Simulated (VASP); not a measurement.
Ge4I: workfunction calculation (part 2 of 2)

Continued. System: Ge4I (slab, 10 atoms in the cell). Method: Kohn-Sham DFT of a periodic cell, PBE, VASP PAW PBE potentials, recommended, no spin polarisation (VASP 6.6.1); cutoff 230 eV, 8×8×1 k-mesh, Gaussian smearing of 0.03 eV. 

Geometry of the input (Å; fractional positions):
```
3.8159  0.0000  0.0000
-1.9079  3.3046  0.0000
0.0000  0.0000  29.2259
Ge 0.0000  0.0000  0.3098
Ge 0.6667  0.3333  0.3410
Ge 0.6667  0.3333  0.4256
Ge 0.3333  0.6667  0.4574
Ge 0.3333  0.6667  0.5426
Ge 0.0000  0.0000  0.5744
Ge 0.0000  0.0000  0.6590
Ge 0.6667  0.3333  0.6902
I  0.6667  0.3333  0.7770
I  0.0000  0.0000  0.2230
```

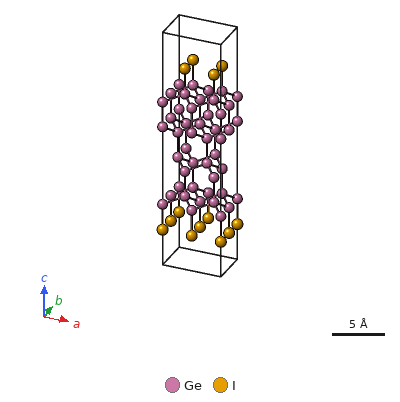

Fig. 1: The input geometry (ball-and-stick view of the 2 × 2 repeat of the cell, with the vacuum cut short, seen slightly off an axis).

## Parts of OUTCAR, continued
```
 k-point     2 :       0.1250    0.0000    0.0000
  band No.  band energies     occupation
      1     -23.4941      2.00000
      2     -23.4938      2.00000
      3     -23.4876      2.00000
      4     -23.4868      2.00000
      5     -23.4613      2.00000
      6     -23.4602      2.00000
      7     -23.4215      2.00000
      8     -23.4189      2.00000
      9     -23.4164      2.00000
     10     -23.4148      2.00000
     11     -23.3979      2.00000
     12     -23.3971      2.00000
     13     -23.3789      2.00000
     14     -23.3787      2.00000
     15     -23.3384      2.00000
     16     -23.3205      2.00000
     17     -23.3174      2.00000
     18     -23.3024      2.00000
     19     -23.2933      2.00000
     20     -23.2908      2.00000
     21     -23.2708      2.00000
     22     -23.1708      2.00000
     23     -23.1593      2.00000
     24     -23.1583      2.00000
     25     -23.1461      2.00000
     26     -23.1434      2.00000
     27     -23.1433      2.00000
     28     -23.1337      2.00000
     29     -23.1321      2.00000
     30     -23.1256      2.00000
     31     -23.1167      2.00000
     32     -23.1158      2.00000
     33     -23.1070      2.00000
     34     -23.1006      2.00000
     35     -23.0931      2.00000
     36     -23.0925      2.00000
     37     -23.0819      2.00000
     38     -23.0777      2.00000
     39     -23.0744      2.00000
     40     -23.0742      2.00000
     41     -11.5180      2.00000
     42     -11.5088      2.00000
     43     -10.8289      2.00000
     44     -10.3379      2.00000
     45      -9.7355      2.00000
     46      -9.3422      2.00000
     47      -5.5056      2.00000
     48      -4.4646      2.00000
     49      -3.1904      2.00000
     50      -1.8313      2.00000
     51      -0.5247      2.00000
     52      -0.4320      2.00000
     53      -0.2352      2.00000
     54       0.1351      2.00000
     55       0.3099      2.00000
     56       0.5573      2.00000
     57       0.6883      2.00000
     58       1.0196      2.00000
     59       1.1727      2.00000
     60       1.3371      2.00000
     61       1.4666      2.00000
     62       2.0117      2.00000
     63       2.1106      2.00000
     64       2.5790      0.00000
     65       3.5631      0.00000
     66       4.3393      0.00000
     67       4.3806      0.00000
     68       4.5036      0.00000
     69       4.7437      0.00000
     70       5.3180      0.00000
     71       5.5374      0.00000
     72       5.8176      0.00000
     73       5.9700      0.00000
     74       6.1304      0.00000
     75       6.1406      0.00000

 k-point     3 :       0.2500    0.0000    0.0000
  band No.  band energies     occupation
      1     -23.4919      2.00000
      2     -23.4847      2.00000
      3     -23.4847      2.00000
      4     -23.4814      2.00000
      5     -23.4595      2.00000
      6     -23.4541      2.00000
      7     -23.4147      2.00000
      8     -23.4130      2.00000
      9     -23.3976      2.00000
     10     -23.3956      2.00000
     11     -23.3944      2.00000
     12     -23.3912      2.00000
     13     -23.3699      2.00000
     14     -23.3670      2.00000
     15     -23.3410      2.00000
     16     -23.3129      2.00000
     17     -23.2985      2.00000
     18     -23.2736      2.00000
     19     -23.2690      2.00000
     20     -23.2671      2.00000
     21     -23.2515      2.00000
     22     -23.2000      2.00000
     23     -23.1705      2.00000
     24     -23.1622      2.00000
     25     -23.1616      2.00000
     26     -23.1528      2.00000
     27     -23.1437      2.00000
     28     -23.1325      2.00000
     29     -23.1323      2.00000
     30     -23.1230      2.00000
     31     -23.1157      2.00000
     32     -23.1139      2.00000
     33     -23.1021      2.00000
     34     -23.0942      2.00000
     35     -23.0872      2.00000
     36     -23.0784      2.00000
     37     -23.0739      2.00000
     38     -23.0650      2.00000
     39     -23.0629      2.00000
     40     -23.0562      2.00000
     41     -11.1963      2.00000
     42     -11.1931      2.00000
     43     -10.2986      2.00000
     44      -9.8352      2.00000
     45      -9.2327      2.00000
     46      -8.7981      2.00000
     47      -5.4966      2.00000
     48      -4.5885      2.00000
     49      -3.5732      2.00000
     50      -2.7035      2.00000
     51      -2.2290      2.00000
     52      -1.9545      2.00000
     53      -1.5164      2.00000
     54      -1.0354      2.00000
     55      -0.4913      2.00000
     56      -0.1477      2.00000
     57      -0.1354      2.00000
     58       0.0327      2.00000
     59       0.3015      2.00000
     60       0.4050      2.00000
     61       0.8779      2.00000
     62       1.5968      2.00000
     63       1.6503      2.00000
     64       2.5635      0.00000
     65       3.2731      0.00000
     66       3.4129      0.00000
     67       3.8783      0.00000
     68       4.2083      0.00000
     69       4.6644      0.00000
     70       5.0981      0.00000
     71       5.7747      0.00000
     72       6.1327      0.00000
     73       6.5276      0.00000
     74       7.0062      0.00000
     75       7.0275      0.00000

 k-point     4 :       0.3750    0.0000    0.0000
  band No.  band energies     occupation
      1     -23.4866      2.00000
      2     -23.4859      2.00000
      3     -23.4803      2.00000
      4     -23.4791      2.00000
      5     -23.4609      2.00000
      6     -23.4569      2.00000
      7     -23.4147      2.00000
      8     -23.4115      2.00000
      9     -23.4004      2.00000
     10     -23.3936      2.00000
     11     -23.3867      2.00000
     12     -23.3842      2.00000
     13     -23.3623      2.00000
     14     -23.3553      2.00000
     15     -23.3485      2.00000
     16     -23.3201      2.00000
     17     -23.2984      2.00000
     18     -23.2677      2.00000
     19     -23.2586      2.00000
     20     -23.2457      2.00000
     21     -23.2310      2.00000
     22     -23.2118      2.00000
     23     -23.1847      2.00000
     24     -23.1803      2.00000
     25     -23.1718      2.00000
     26     -23.1668      2.00000
     27     -23.1425      2.00000
     28     -23.1406      2.00000
     29     -23.1399      2.00000
     30     -23.1335      2.00000
     31     -23.1328      2.00000
     32     -23.1203      2.00000
     33     -23.1013      2.00000
     34     -23.0905      2.00000
     35     -23.0901      2.00000
     36     -23.0826      2.00000
     37     -23.0820      2.00000
     38     -23.0711      2.00000
     39     -23.0693      2.00000
     40     -23.0440      2.00000
     41     -10.8425      2.00000
     42     -10.8416      2.00000
     43      -9.4640      2.00000
     44      -9.0558      2.00000
     45      -8.4676      2.00000
     46      -7.9713      2.00000
     47      -6.1174      2.00000
     48      -5.5335      2.00000
     49      -4.9758      2.00000
     50      -4.4545      2.00000
     51      -2.7128      2.00000
     52      -2.3380      2.00000
     53      -1.8088      2.00000
     54      -1.5852      2.00000
     55      -1.3578      2.00000
     56      -0.8765      2.00000
     57      -0.6691      2.00000
     58      -0.4693      2.00000
     59      -0.2093      2.00000
     60      -0.0796      2.00000
     61       0.3982      2.00000
     62       1.2668      2.00000
     63       1.3035      2.00000
     64       2.3607      0.00000
     65       2.6821      0.00000
     66       3.3073      0.00000
     67       3.5929      0.00000
     68       3.7868      0.00000
     69       4.0208      0.00000
     70       4.5049      0.00000
     71       5.1944      0.00000
     72       5.8350      0.00000
     73       6.2351      0.00000
     74       6.8794      0.00000
     75       7.2913      0.00000

 k-point     5 :       0.5000    0.0000    0.0000
  band No.  band energies     occupation
      1     -23.4778      2.00000
      2     -23.4772      2.00000
      3     -23.4739      2.00000
      4     -23.4715      2.00000
      5     -23.4546      2.00000
      6     -23.4536      2.00000
      7     -23.4044      2.00000
      8     -23.4027      2.00000
      9     -23.3913      2.00000
     10     -23.3866      2.00000
     11     -23.3812      2.00000
     12     -23.3676      2.00000
     13     -23.3670      2.00000
     14     -23.3431      2.00000
     15     -23.3269      2.00000
     16     -23.3128      2.00000
     17     -23.3090      2.00000
     18     -23.2833      2.00000
     19     -23.2512      2.00000
     20     -23.2433      2.00000
     21     -23.2163      2.00000
     22     -23.2118      2.00000
     23     -23.1880      2.00000
     24     -23.1667      2.00000
     25     -23.1648      2.00000
     26     -23.1554      2.00000
     27     -23.1411      2.00000
     28     -23.1381      2.00000
     29     -23.1223      2.00000
     30     -23.1217      2.00000
     31     -23.1141      2.00000
     32     -23.1025      2.00000
     33     -23.0999      2.00000
     34     -23.0880      2.00000
     35     -23.0862      2.00000
     36     -23.0849      2.00000
     37     -23.0708      2.00000
     38     -23.0697      2.00000
     39     -23.0650      2.00000
     40     -23.0592      2.00000
     41     -10.6841      2.00000
     42     -10.6833      2.00000
     43      -8.7708      2.00000
     44      -8.4908      2.00000
     45      -8.0046      2.00000
     46      -7.4594      2.00000
     47      -6.6008      2.00000
     48      -6.0715      2.00000
     49      -5.8127      2.00000
     50      -5.8023      2.00000
     51      -2.4419      2.00000
     52      -2.2641      2.00000
     53      -2.1289      2.00000
     54      -1.8025      2.00000
     55      -1.4971      2.00000
     56      -1.2482      2.00000
     57      -0.8543      2.00000
     58      -0.6494      2.00000
     59      -0.3861      2.00000
     60      -0.2552      2.00000
     61       0.2228      2.00000
     62       1.1443      2.00000
     63       1.1769      2.00000
     64       2.2007      1.69380
     65       2.7701      0.00000
     66       3.1704      0.00000
     67       3.2002      0.00000
     68       3.4561      0.00000
     69       3.9511      0.00000
     70       4.7761      0.00000
     71       4.8307      0.00000
     72       5.3020      0.00000
     73       6.2000      0.00000
     74       6.6394      0.00000
     75       7.2937      0.00000

 [... the levels of 4 k-points are left out ...]

 k-point    10 :       0.3750    0.2500    0.0000
  band No.  band energies     occupation
      1     -23.4863      2.00000
      2     -23.4856      2.00000
      3     -23.4619      2.00000
      4     -23.4600      2.00000
      5     -23.4540      2.00000
      6     -23.4532      2.00000
      7     -23.4015      2.00000
      8     -23.3954      2.00000
      9     -23.3933      2.00000
     10     -23.3864      2.00000
     11     -23.3637      2.00000
     12     -23.3616      2.00000
     13     -23.3562      2.00000
     14     -23.3306      2.00000
     15     -23.3242      2.00000
     16     -23.2849      2.00000
     17     -23.2494      2.00000
     18     -23.2454      2.00000
     19     -23.2293      2.00000
     20     -23.2224      2.00000
     21     -23.2099      2.00000
     22     -23.2036      2.00000
     23     -23.2016      2.00000
     24     -23.1806      2.00000
     25     -23.1773      2.00000
     26     -23.1671      2.00000
     27     -23.1578      2.00000
     28     -23.1561      2.00000
     29     -23.1508      2.00000
     30     -23.1491      2.00000
     31     -23.1309      2.00000
     32     -23.1248      2.00000
     33     -23.1211      2.00000
     34     -23.0827      2.00000
     35     -23.0804      2.00000
     36     -23.0760      2.00000
     37     -23.0431      2.00000
     38     -23.0378      2.00000
     39     -23.0213      2.00000
     40     -23.0198      2.00000
     41     -10.5844      2.00000
     42     -10.5837      2.00000
     43      -8.2348      2.00000
     44      -8.0497      2.00000
     45      -7.7074      2.00000
     46      -6.9345      2.00000
     47      -6.7914      2.00000
     48      -6.2472      2.00000
     49      -5.9564      2.00000
     50      -5.8818      2.00000
     51      -2.6336      2.00000
     52      -2.5906      2.00000
     53      -2.5271      2.00000
     54      -2.3730      2.00000
     55      -1.7708      2.00000
     56      -1.6856      2.00000
     57      -1.5744      2.00000
     58      -1.4151      2.00000
     59      -0.9991      2.00000
     60      -0.7728      2.00000
     61      -0.7586      2.00000
     62      -0.2835      2.00000
     63      -0.1184      2.00000
     64       3.0339      0.00000
     65       3.3120      0.00000
     66       3.6695      0.00000
     67       4.0853      0.00000
     68       4.3547      0.00000
     69       5.4678      0.00000
     70       5.9757      0.00000
     71       6.0000      0.00000
     72       6.9689      0.00000
     73       7.0230      0.00000
     74       7.3079      0.00000
     75       7.5555      0.00000

------------------------ aborting loop because EDIFF is reached ----------------------------------------

  FORCE on cell =-STRESS in cart. coord.  units (eV):
  Direction    XX          YY          ZZ          XY          YZ          ZX
  --------------------------------------------------------------------------------------
  -------------------------------------------------------------------------------------
  Total      -33.0104242    -33.0104238    -50.5613167      0.0000005     -0.0000000     -0.0000000
  in kB     -143.5078681   -143.5078667   -219.8077411      0.0000022     -0.0000000     -0.0000000
  external PRESSURE =    -168.9411586 kB  Pullay stress =       0.0000000 kB

 VOLUME and BASIS-vectors are now :
 -----------------------------------------------------------------------------
  energy-cutoff  :      230.00
  volume of cell :      368.54
      direct lattice vectors                 reciprocal lattice vectors
     3.815873440  0.000000000  0.000000000     0.262063199  0.151302263  0.000000000
    -1.907936770  3.304643320  0.000000000     0.000000000  0.302604518  0.000000000
     0.000000000  0.000000000 29.225868140     0.000000000  0.000000000  0.034216263

 POSITION                                       TOTAL-FORCE (eV/Angst)
 -----------------------------------------------------------------------------------
      0.00000      0.00000      9.05370         0.000000     -0.000000     -0.004920
      1.90794      1.10155      9.96584         0.000000     -0.000000      0.003386
      1.90794      1.10155     12.43821         0.000000     -0.000000     -0.009824
     -0.00000      2.20310     13.36858         0.000000     -0.000000      0.000154
     -0.00000      2.20310     15.85728        -0.000000      0.000000     -0.000154
      0.00000      0.00000     16.78766        -0.000000      0.000000      0.009824
      0.00000      0.00000     19.26003        -0.000000      0.000000     -0.003386
      1.90794      1.10155     20.17216        -0.000000      0.000000      0.004920
      1.90794      1.10155     22.70874         0.000000     -0.000000      0.004331
      0.00000      0.00000      6.51713        -0.000000      0.000000     -0.004331
 -----------------------------------------------------------------------------------
    total drift:                               -0.002045      0.001176      0.007865

  FREE ENERGIE OF THE ION-ELECTRON SYSTEM (eV)
  ---------------------------------------------------
  free  energy   TOTEN  =       -35.4116191073 eV

  energy  without entropy=      -35.4107468163  energy(sigma->0) =      -35.41118296

 vacuum level on the upper side and lower side of the slab         6.410         6.409
```

## CONTCAR
```
Ge4I
   1.00000000000000
     3.8158734399999998    0.0000000000000000    0.0000000000000000
    -1.9079367700000001    3.3046433199999998    0.0000000000000000
     0.0000000000000000    0.0000000000000000   29.2258681399999993
  Ge              I
     8     2
Direct
     0.0000000000000000    0.0000000000000000    0.3097839470819892
     0.6666669999999968    0.3333330000000032    0.3409938711827536
     0.6666669999999968    0.3333330000000032    0.4255889008666003
     0.3333330000000032    0.6666669999999968    0.4574229620861772
     0.3333330000000032    0.6666669999999968    0.5425770379138228
     0.0000000000000000    0.0000000000000000    0.5744110991333997
     0.0000000000000000    0.0000000000000000    0.6590061288172464
     0.6666669999999968    0.3333330000000032    0.6902160529180108
     0.6666669999999968    0.3333330000000032    0.7770082682288617
     0.0000000000000000    0.0000000000000000    0.2229917317711383

  0.00000000E+00  0.00000000E+00  0.00000000E+00
  0.00000000E+00  0.00000000E+00  0.00000000E+00
  0.00000000E+00  0.00000000E+00  0.00000000E+00
  0.00000000E+00  0.00000000E+00  0.00000000E+00
  0.00000000E+00  0.00000000E+00  0.00000000E+00
  0.00000000E+00  0.00000000E+00  0.00000000E+00
  0.00000000E+00  0.00000000E+00  0.00000000E+00
  0.00000000E+00  0.00000000E+00  0.00000000E+00
  0.00000000E+00  0.00000000E+00  0.00000000E+00
  0.00000000E+00  0.00000000E+00  0.00000000E+00
```

## Summary

| quantity | value |
| --- | --- |
| outcome | converged |
| electrons treated | 126 |
| free energy | −35.4116 eV |
| Fermi energy of the self-consistent step | 2.222 eV |
| gap on the k-point mesh | none (metallic) |
| largest force (length of the vector) | 0.010 eV/Å |
| hardware | 4 threads of Intel Xeon (Emerald Rapids), 360 GiB of memory available, shared host |
| wall time | 44 s (CPU time 2.9 min) |
| peak memory | 0.26 GiB |

A second look at the settings:

A setting needs another look in the VASP run above. ENCUT = 230 eV lies below the default cutoff (ENMAX) of the Ge_d potential. An incomplete basis shows most in the stress, where it acts as a false pressure (Pulay stress), and so also in a relaxed cell. The usual choice for stresses is about 1.3 times the largest ENMAX.

The run was repeated with this line in the INCAR, all else as before:

```
ENCUT = 410
```

|  | first run | second run |
| --- | --- | --- |
| pressure (GPa) | -16.89 | 5.04 |
| largest force on an atom (eV/Å) | 0.010 | 0.105 |

With the change the pressure rises by 21.93 GPa and the largest force rises by 0.095 eV/Å. As far as this setting goes, the second run's values are the better ones. The other settings and the input cell are as before, and weren't tested.

Both runs used VASP 6.6.1, the later one in a build with local bug fixes that don't change this comparison. The second took 258 s on one core of an Intel Xeon 6975P-C, on a shared host.

Launch command:

```sh
cat potpaw_PBE.64/Ge_d/POTCAR potpaw_PBE.64/I/POTCAR > POTCAR
mpirun -np 4 vasp_std > vasp.out
```
